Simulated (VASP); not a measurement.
# Run report: InGa3N4, geometry relaxation (part 5 of 5)

InGa3N4 (Cm, 8 atoms in the cell); Kohn-Sham DFT of a periodic cell, LDA, VASP PAW LDA potentials, recommended, no spin polarisation (VASP 6.6.1); cutoff 300 eV, 6×4×6 k-mesh, Gaussian smearing of 0.02 eV. 

Geometry of the input (Å; fractional positions):
```
-1.6384  2.8378  0.0000
-4.9153  -2.8378  0.0000
3.2769  0.0000  5.3355
In 0.2495  0.9162  0.4991
Ga 0.7495  0.4162  0.4991
Ga 0.4995  0.8329  0.9991
Ga 0.9995  0.3329  0.9991
N  0.9380  0.6046  0.8759
N  0.4380  0.1046  0.8759
N  0.1880  0.5213  0.3759
N  0.6880  0.0213  0.3759
```

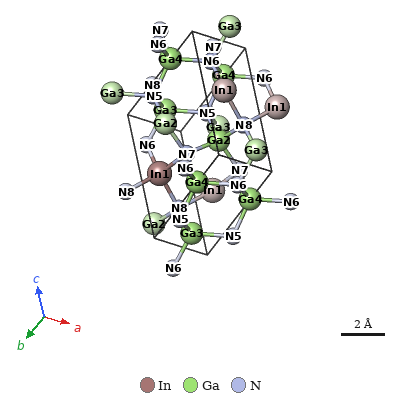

Figure 1. The geometry at step 10, counting from 0 (ball-and-stick view of the cell of the calculation, seen at an oblique angle; neighbours outside the cell are drawn fainter; atoms are numbered from 1 in the order of the input).

## Trajectory as extended XYZ (Å, eV, eV/Å), 20 frames, from step=0 to step=19
```
8
Lattice="-1.6384 2.8378 0.0000 -4.9153 -2.8378 0.0000 3.2769 0.0000 5.3355" Properties=species:S:1:pos:R:3:forces:R:3 step=0 energy=-53.25044
In   -3.2769   -1.8919    2.6629   -0.1737  -0.1003  -0.1152
Ga   -1.6384    0.9459    2.6629    0.1982   0.1145  -0.3526
Ga   -1.6384   -0.9459    5.3306   -0.1956  -0.1129   0.2354
Ga    0.0000    1.8919    5.3306    0.1952   0.1127   0.2670
N    -1.6384    0.9459    4.6735    0.0062   0.0036  -0.0099
N     1.6384    0.9459    4.6735   -0.0126  -0.0073   2.8142
N    -1.6384   -0.9459    2.0057    2.3571   1.3609  -0.9026
N     0.0000    1.8919    2.0057   -2.3749  -1.3711  -1.9362
8
Lattice="-1.5155 2.6249 -0.0000 -4.5406 -2.6215 -0.0003 3.0283 -0.0015 4.9266" Properties=species:S:1:pos:R:3:forces:R:3 step=1 energy=-52.74327
In   -3.0347   -1.7521    2.4533    0.9212   0.5318   0.7247
Ga   -1.5056    0.8807    2.4429   -0.9742  -0.5625   1.1672
Ga   -4.5503   -0.8772    0.0057    0.6411   0.3701  -1.5174
Ga   -1.5048   -0.8688    0.0073   -0.5371  -0.3101  -0.1156
N    -1.5140    0.8758    4.3146    0.1201   0.0694  -0.1759
N     1.5132    0.8737    4.4406   -0.2432  -0.1404  -0.5001
N    -1.4084   -0.8131    1.8116   -0.3881  -0.2240   0.5139
N    -0.1067    1.6883    1.7657    0.4601   0.2657  -0.0969
8
Lattice="-1.5808 2.7380 -0.0000 -4.7397 -2.7365 -0.0002 3.1604 -0.0007 5.1439" Properties=species:S:1:pos:R:3:forces:R:3 step=2 energy=-54.28286
In   -3.1632   -1.8263    2.5648    0.2550   0.1472   0.2087
Ga   -1.5764    0.9152    2.5602   -0.0286  -0.0165  -0.0550
Ga   -1.5836   -0.9143    5.1437   -0.0314  -0.0181  -0.1459
Ga   -1.5760   -0.9099    0.0005    0.0392   0.0226   0.2696
N    -1.5801    0.9131    4.5053    0.0436   0.0252  -0.0649
N     1.5798    0.9121    4.5611   -0.0697  -0.0403   1.6903
N    -1.5333   -0.8852    1.9158    1.4151   0.8170  -0.4456
N    -0.0474    1.7980    1.8954   -1.6232  -0.9372  -1.4572
8
Lattice="-1.5784 2.7338 -0.0000 -4.7322 -2.7322 -0.0002 3.1554 -0.0007 5.1357" Properties=species:S:1:pos:R:3:forces:R:3 step=3 energy=-54.28507
In   -3.1584   -1.8235    2.5606    0.2792   0.1612   0.2272
Ga   -1.5737    0.9140    2.5558   -0.0490  -0.0283  -0.0276
Ga   -4.7368   -0.9122    0.0000   -0.0166  -0.0096  -0.1773
Ga   -1.5734   -0.9084    0.0008    0.0251   0.0145   0.2629
N    -1.5776    0.9117    4.4982    0.0458   0.0264  -0.0684
N     1.5773    0.9106    4.5566   -0.0737  -0.0426   1.6228
N    -1.5286   -0.8825    1.9119    1.3591   0.7847  -0.4179
N    -0.0496    1.7939    1.8906   -1.5698  -0.9063  -1.4220
8
Lattice="-1.5896 2.7532 -0.0000 -4.7691 -2.7534 -0.0086 3.1863 0.0041 5.1741" Properties=species:S:1:pos:R:3:forces:R:3 step=4 energy=-54.40571
In   -3.1686   -1.8294    2.5811   -0.0732  -0.0423  -0.0571
Ga   -1.5827    0.9217    2.5676   -0.3423  -0.1976   0.4603
Ga   -1.5889   -0.9174    5.1610    0.2283   0.1318  -0.7519
Ga   -1.5831   -0.9140    0.0114   -0.2199  -0.1270   0.0522
N    -1.5813    0.9225    4.5236    0.1112   0.0642  -0.1048
N     1.5925    0.9194    4.6807   -0.1426  -0.0823  -0.8523
N    -1.4617   -0.8439    1.8973   -0.7579  -0.4376   0.5526
N    -0.1326    1.7589    1.8284    1.1964   0.6907   0.7010
8
Lattice="-1.5852 2.7456 -0.0000 -4.7545 -2.7450 -0.0053 3.1741 0.0022 5.1589" Properties=species:S:1:pos:R:3:forces:R:3 step=5 energy=-54.48089
In   -3.1645   -1.8270    2.5730    0.0805   0.0465   0.0670
Ga   -1.5792    0.9186    2.5630   -0.2065  -0.1192   0.2486
Ga   -1.5859   -0.9156    5.1510    0.1251   0.0722  -0.5035
Ga   -1.5793   -0.9118    0.0072   -0.1248  -0.0720   0.1411
N    -1.5799    0.9182    4.5136    0.0877   0.0507  -0.0901
N     1.5865    0.9160    4.6318   -0.1175  -0.0679   0.0058
N    -1.4880   -0.8591    1.9030   -0.0248  -0.0143   0.2058
N    -0.1000    1.7727    1.8528    0.1802   0.1040  -0.0747
8
Lattice="-1.5844 2.7443 -0.0000 -4.7743 -2.7564 -0.0023 3.1812 0.0072 5.1859" Properties=species:S:1:pos:R:3:forces:R:3 step=6 energy=-54.49005
In   -3.1755   -1.8334    2.5920   -0.0653  -0.0377   0.0658
Ga   -1.5916    0.9106    2.5875    0.2650   0.1530  -0.0606
Ga   -1.5900   -0.9180    5.1601   -0.0897  -0.0518   0.0639
Ga   -1.5908   -0.9184    0.0141    0.0035   0.0020   0.1998
N    -1.5814    0.9165    4.5353    0.0770   0.0444  -0.0923
N     1.5861    0.9158    4.6580   -0.0173  -0.0100  -0.0143
N    -1.4949   -0.8631    1.9223   -0.0782  -0.0452   0.0723
N    -0.0917    1.7766    1.8584   -0.0950  -0.0548  -0.2347
8
Lattice="-1.5846 2.7447 -0.0000 -4.7684 -2.7530 -0.0032 3.1791 0.0057 5.1778" Properties=species:S:1:pos:R:3:forces:R:3 step=7 energy=-54.49217
In   -3.1722   -1.8315    2.5863   -0.0195  -0.0113   0.0686
Ga   -1.5879    0.9130    2.5801    0.1287   0.0743   0.0307
Ga   -1.5887   -0.9173    5.1574   -0.0262  -0.0151  -0.1032
Ga   -1.5873   -0.9164    0.0120   -0.0359  -0.0208   0.1847
N    -1.5809    0.9170    4.5287    0.0803   0.0463  -0.0920
N     1.5862    0.9158    4.6502   -0.0468  -0.0270  -0.0090
N    -1.4928   -0.8619    1.9165   -0.0627  -0.0362   0.1105
N    -0.0942    1.7754    1.8567   -0.0177  -0.0102  -0.1905
8
Lattice="-1.5818 2.7397 -0.0000 -4.7631 -2.7500 -0.0041 3.1757 0.0070 5.1732" Properties=species:S:1:pos:R:3:forces:R:3 step=8 energy=-54.49805
In   -3.1682   -1.8291    2.5866   -0.1246  -0.0719   0.0077
Ga   -1.5826    0.9128    2.5813    0.1654   0.0955  -0.0811
Ga   -1.5859   -0.9156    5.1429   -0.0458  -0.0264  -0.0073
Ga   -1.5882   -0.9170    0.0202    0.0148   0.0085   0.1297
N    -1.5741    0.9177    4.5198    0.0410   0.0237  -0.0312
N     1.5821    0.9134    4.6460   -0.0276  -0.0159   0.0497
N    -1.4932   -0.8621    1.9206   -0.0030  -0.0017   0.0847
N    -0.0924    1.7732    1.8468   -0.0203  -0.0117  -0.1522
8
Lattice="-1.5798 2.7363 -0.0000 -4.7593 -2.7478 -0.0047 3.1733 0.0080 5.1700" Properties=species:S:1:pos:R:3:forces:R:3 step=9 energy=-54.49895
In   -3.1653   -1.8275    2.5868   -0.1986  -0.1147  -0.0342
Ga   -1.5789    0.9126    2.5821    0.1902   0.1098  -0.1627
Ga   -1.5840   -0.9145    5.1326   -0.0596  -0.0344   0.0587
Ga   -1.5889   -0.9173    0.0260    0.0501   0.0289   0.0904
N    -1.5692    0.9182    4.5135    0.0139   0.0080   0.0147
N     1.5792    0.9117    4.6431   -0.0146  -0.0084   0.0921
N    -1.4935   -0.8623    1.9235    0.0408   0.0235   0.0668
N    -0.0911    1.7716    1.8398   -0.0222  -0.0128  -0.1258
8
Lattice="-1.5796 2.7360 -0.0000 -4.7605 -2.7485 -0.0052 3.1743 0.0087 5.1743" Properties=species:S:1:pos:R:3:forces:R:3 step=10 energy=-54.50272
In   -3.1692   -1.8297    2.5898   -0.1658  -0.0957  -0.0276
Ga   -1.5739    0.9153    2.5835    0.1190   0.0687  -0.1519
Ga   -1.5847   -0.9149    5.1320   -0.0347  -0.0200   0.0365
Ga   -1.5900   -0.9180    0.0324    0.0502   0.0290   0.0596
N    -1.5664    0.9197    4.5146   -0.0065  -0.0037   0.0374
N     1.5779    0.9110    4.6486   -0.0046  -0.0026   0.0655
N    -1.4943   -0.8628    1.9297    0.0298   0.0172   0.0601
N    -0.0905    1.7717    1.8343    0.0126   0.0073  -0.0796
8
Lattice="-1.5794 2.7356 -0.0000 -4.7628 -2.7498 -0.0063 3.1762 0.0101 5.1828" Properties=species:S:1:pos:R:3:forces:R:3 step=11 energy=-54.50595
In   -3.1767   -1.8341    2.5957   -0.1039  -0.0600  -0.0195
Ga   -1.5644    0.9205    2.5861   -0.0167  -0.0096  -0.1294
Ga   -1.5862   -0.9158    5.1308    0.0118   0.0068  -0.0085
Ga   -1.5921   -0.9192    0.0449    0.0486   0.0281   0.0017
N    -1.5608    0.9226    4.5167   -0.0437  -0.0252   0.0799
N     1.5755    0.9096    4.6593    0.0144   0.0083   0.0163
N    -1.4960   -0.8637    1.9417    0.0099   0.0057   0.0475
N    -0.0895    1.7721    1.8235    0.0795   0.0459   0.0119
8
Lattice="-1.5790 2.7350 -0.0000 -4.7614 -2.7490 -0.0062 3.1752 0.0099 5.1824" Properties=species:S:1:pos:R:3:forces:R:3 step=12 energy=-54.50683
In   -3.1787   -1.8352    2.5954   -0.0294  -0.0170   0.0162
Ga   -1.5639    0.9204    2.5829   -0.0121  -0.0070  -0.0471
Ga   -1.5857   -0.9155    5.1298    0.0204   0.0118  -0.0185
Ga   -1.5906   -0.9183    0.0457    0.0155   0.0089   0.0052
N    -1.5613    0.9219    4.5181   -0.0150  -0.0086   0.0231
N     1.5750    0.9093    4.6595    0.0117   0.0067   0.0034
N    -1.4955   -0.8634    1.9434   -0.0193  -0.0111   0.0236
N    -0.0876    1.7727    1.8229    0.0282   0.0163  -0.0059
8
Lattice="-1.5790 2.7349 -0.0000 -4.7613 -2.7489 -0.0062 3.1751 0.0099 5.1824" Properties=species:S:1:pos:R:3:forces:R:3 step=13 energy=-54.50686
In   -3.1789   -1.8353    2.5953   -0.0211  -0.0122   0.0200
Ga   -1.5638    0.9204    2.5825   -0.0118  -0.0068  -0.0382
Ga   -1.5856   -0.9155    5.1297    0.0211   0.0122  -0.0192
Ga   -1.5904   -0.9182    0.0458    0.0118   0.0068   0.0049
N    -1.5613    0.9218    4.5182   -0.0123  -0.0071   0.0175
N     1.5750    0.9093    4.6596    0.0114   0.0066   0.0020
N    -1.4954   -0.8634    1.9436   -0.0223  -0.0129   0.0209
N    -0.0874    1.7728    1.8228    0.0232   0.0134  -0.0078
8
Lattice="-1.5789 2.7348 -0.0000 -4.7610 -2.7487 -0.0061 3.1749 0.0099 5.1823" Properties=species:S:1:pos:R:3:forces:R:3 step=14 energy=-54.50691
In   -3.1793   -1.8356    2.5952   -0.0059  -0.0034   0.0274
Ga   -1.5637    0.9204    2.5818   -0.0108  -0.0063  -0.0214
Ga   -1.5855   -0.9154    5.1295    0.0228   0.0132  -0.0206
Ga   -1.5901   -0.9180    0.0460    0.0054   0.0031   0.0057
N    -1.5614    0.9217    4.5185   -0.0062  -0.0036   0.0058
N     1.5749    0.9093    4.6596    0.0111   0.0064  -0.0009
N    -1.4953   -0.8633    1.9439   -0.0286  -0.0165   0.0158
N    -0.0871    1.7729    1.8227    0.0123   0.0071  -0.0118
8
Lattice="-1.5808 2.7380 -0.0000 -4.7619 -2.7493 -0.0071 3.1771 0.0089 5.1833" Properties=species:S:1:pos:R:3:forces:R:3 step=15 energy=-54.50733
In   -3.1811   -1.8366    2.5955   -0.0036  -0.0021   0.0124
Ga   -1.5646    0.9220    2.5799   -0.0096  -0.0055   0.0099
Ga   -1.5844   -0.9148    5.1289    0.0251   0.0145  -0.0206
Ga   -1.5897   -0.9178    0.0462   -0.0032  -0.0019  -0.0006
N    -1.5624    0.9233    4.5199    0.0116   0.0067  -0.0250
N     1.5762    0.9100    4.6607    0.0005   0.0003   0.0153
N    -1.4959   -0.8637    1.9451   -0.0188  -0.0109   0.0065
N    -0.0863    1.7755    1.8225   -0.0019  -0.0011   0.0022
8
Lattice="-1.5810 2.7384 -0.0000 -4.7620 -2.7494 -0.0071 3.1773 0.0089 5.1835" Properties=species:S:1:pos:R:3:forces:R:3 step=16 energy=-54.50734
In   -3.1813   -1.8367    2.5955   -0.0034  -0.0020   0.0108
Ga   -1.5647    0.9222    2.5797   -0.0093  -0.0054   0.0141
Ga   -1.5843   -0.9147    5.1288    0.0247   0.0143  -0.0200
Ga   -1.5897   -0.9178    0.0463   -0.0046  -0.0027  -0.0022
N    -1.5625    0.9235    4.5200    0.0133   0.0077  -0.0281
N     1.5764    0.9101    4.6608   -0.0003  -0.0002   0.0167
N    -1.4960   -0.8637    1.9452   -0.0176  -0.0102   0.0054
N    -0.0863    1.7758    1.8224   -0.0028  -0.0016   0.0032
8
Lattice="-1.5819 2.7398 -0.0000 -4.7600 -2.7482 -0.0082 3.1777 0.0081 5.1812" Properties=species:S:1:pos:R:3:forces:R:3 step=17 energy=-54.50751
In   -3.1802   -1.8361    2.5938   -0.0186  -0.0107  -0.0013
Ga   -1.5647    0.9232    2.5777   -0.0143  -0.0083   0.0037
Ga   -1.5818   -0.9133    5.1248    0.0187   0.0108  -0.0144
Ga   -1.5889   -0.9173    0.0460    0.0009   0.0005  -0.0035
N    -1.5616    0.9250    4.5170    0.0146   0.0084  -0.0233
N     1.5766    0.9103    4.6592   -0.0038  -0.0022   0.0278
N    -1.4958   -0.8636    1.9444    0.0030   0.0018   0.0050
N    -0.0863    1.7768    1.8215   -0.0004  -0.0002   0.0061
8
Lattice="-1.5821 2.7403 -0.0000 -4.7594 -2.7478 -0.0086 3.1778 0.0078 5.1805" Properties=species:S:1:pos:R:3:forces:R:3 step=18 energy=-54.50753
In   -3.1799   -1.8359    2.5933   -0.0236  -0.0136  -0.0049
Ga   -1.5647    0.9235    2.5770   -0.0160  -0.0092   0.0008
Ga   -1.5811   -0.9128    5.1236    0.0169   0.0098  -0.0130
Ga   -1.5886   -0.9172    0.0459    0.0023   0.0013  -0.0048
N    -1.5614    0.9254    4.5161    0.0149   0.0086  -0.0221
N     1.5767    0.9103    4.6587   -0.0051  -0.0029   0.0320
N    -1.4957   -0.8635    1.9441    0.0096   0.0056   0.0051
N    -0.0862    1.7771    1.8212    0.0010   0.0006   0.0068
8
Lattice="-1.5823 2.7406 -0.0000 -4.7589 -2.7475 -0.0090 3.1779 0.0077 5.1808" Properties=species:S:1:pos:R:3:forces:R:3 step=19 energy=-54.50763
In   -3.1803   -1.8362    2.5932   -0.0068  -0.0040   0.0119
Ga   -1.5651    0.9235    2.5768   -0.0077  -0.0045  -0.0088
Ga   -1.5796   -0.9120    5.1227    0.0049   0.0028   0.0018
Ga   -1.5883   -0.9170    0.0457    0.0032   0.0018   0.0073
N    -1.5606    0.9261    4.5153    0.0117   0.0067  -0.0119
N     1.5768    0.9104    4.6600    0.0044   0.0026   0.0110
N    -1.4954   -0.8634    1.9445   -0.0007  -0.0004  -0.0007
N    -0.0861    1.7774    1.8214   -0.0089  -0.0052  -0.0105
```

## Summary

```tsv
quantity	value
outcome	converged
space group (tolerance 0.01 Å)	Cm (8)
electrons treated	72
free energy	−54.5076 eV
gap on the k-point mesh	1.43 eV
pressure	0.00 GPa
final volume	90.01 Å³
largest force (length of the vector) at the end	0.018 eV/Å
final cell	a = 3.165 Å, b = 5.495 Å, c = 6.078 Å, α = 117.06°, β = 105.09°, γ = 90.00°
wall time	16 min (CPU time 32 min)
peak memory	0.18 GiB
```

## Remarks

The volume changed by more than 5 % on the plane waves of the start, so the result carries a basis error; a second relaxation from the end is advised.

Hardware: 2 MPI ranks of Intel Xeon Platinum 8259CL (Skylake/Cascade Lake). The host was shared with other jobs.

A closer look at the VASP input:

A setting needs another look in the VASP run above. ENCUT = 300 eV lies below the default cutoff (ENMAX) of the N potential. An incomplete basis shows most in the stress, where it acts as a false pressure (Pulay stress), and so also in a relaxed cell. The usual choice for stresses is about 1.3 times the largest ENMAX.

The run was repeated with this line in the INCAR, all else as before:

```
ENCUT = 520
```

|  | first run | second run |
| --- | --- | --- |
| relaxed volume per atom (Å³) | 11.25 | 12.06 |
| relaxed length of the first cell vector (Å) | 3.165 | 3.238 |
| relaxed length of the second cell vector (Å) | 5.495 | 5.629 |
| relaxed length of the third cell vector (Å) | 6.078 | 6.221 |
| gap on the k mesh (eV) | 1.43 | 1.16 |

With the change the relaxed volume per atom grows by 0.81 Å³ (7.2 %) and the gap falls by 0.27 eV. As far as this setting goes, the second run's values are the better ones. The other settings and the input cell are as before, and weren't tested.

Both runs used VASP 6.6.1, the later one in a build with local bug fixes that don't change this comparison. The second took 48 min on one core of an Intel Xeon Platinum 8259CL, on a shared host.

Launch command:

```sh
cat potpaw_LDA.64/In_d/POTCAR potpaw_LDA.64/Ga_d/POTCAR potpaw_LDA.64/N/POTCAR > POTCAR
mpirun -np 2 vasp_std > vasp.out
```
